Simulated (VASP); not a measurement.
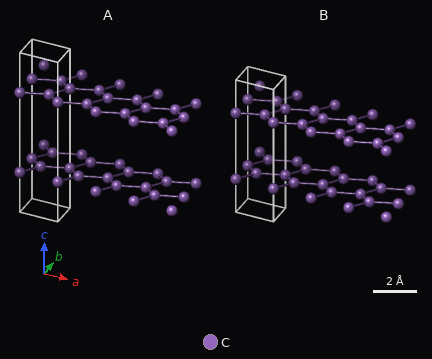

Two geometries of solid C (set up in P6_3/mmc), drawn at one scale. One is the start of a relaxation, the other its converged end. The picture is a ball-and-stick view of the cell of the calculation, repeated 4 × 2 × 1 with one cell outlined, seen slightly off an axis.

Method: Kohn-Sham DFT of a periodic cell, LDA, VASP PAW LDA potentials, recommended (VASP). (plane-wave cutoff 350 eV; k-point mesh 9 × 9 × 2; occupations gaussian; smearing width 0.02 eV; no spin polarisation)

Q: Which one is relaxed?

A: Structure B is the relaxed one. The run lets cell and atoms move. Over 10 geometry steps the energy falls by 0.212 eV per cell of the calculation. All forces vanish by symmetry, so only the cell relaxes. The pressure goes from −11.43 to −0.03 GPa. The atoms keep their places relative to the cell (all moves are under 0.005 Å). The drawn cell changes as follows: a = b 2.467 → 2.442 Å (−1.0 %), c 7.803 → 6.469 Å (−17.1 %); the volume changes by −18.8 %. Some distances before and after: C–C 1.424 → 1.410 Å. The space group stays P6_3/mmc (No. 194). At step 1 the optimiser overshot: the energy rose above the start, and later steps came back. The volume changes by over a tenth within one run on a fixed set of plane waves, so the end point should be relaxed again from the new cell.

Limits of the set-up: layers or molecules are held without a dispersion correction, so their spacing is unreliable.

The LDA cell relaxation behind this (4 atoms in its input) took 37 s of wall time on one MPI rank of Intel Xeon Platinum 8259CL (Skylake/Cascade Lake). Command: `mpirun -np 1 vasp_std > vasp.out`. The host was shared, so the time is rough.

A closer look at the VASP input:

There is a fault in the input of the VASP run above. ENCUT = 350 eV lies below the default cutoff (ENMAX) of the C potential. An incomplete basis shows most in the stress, where it acts as a false pressure (Pulay stress), and so also in a relaxed cell. The usual choice for stresses is about 1.3 times the largest ENMAX.

The run was repeated with this line in the INCAR, all else as before:

```
ENCUT = 520
```

|  | first run | second run |
| --- | --- | --- |
| relaxed volume per atom (Å³) | 8.35 | 8.51 |
| relaxed length of the first cell vector (Å) | 2.442 | 2.447 |
| relaxed length of the third cell vector (Å) | 6.469 | 6.567 |

With the change the relaxed volume per atom grows by 0.16 Å³ (1.9 %). As far as this setting goes, the second run's values are the better ones. But the second run ends far from its input cell, whose plane waves it kept, so it should be relaxed again from there. The other settings and the input cell are as before, and weren't tested. The table's cell vectors are those of the input file, which needn't be the axes named or drawn above.

Both runs used VASP 6.6.1, the later one in a build with local bug fixes that don't change this comparison. The second took 46 s on one core of an Intel Xeon 6975P-C, on a shared host.
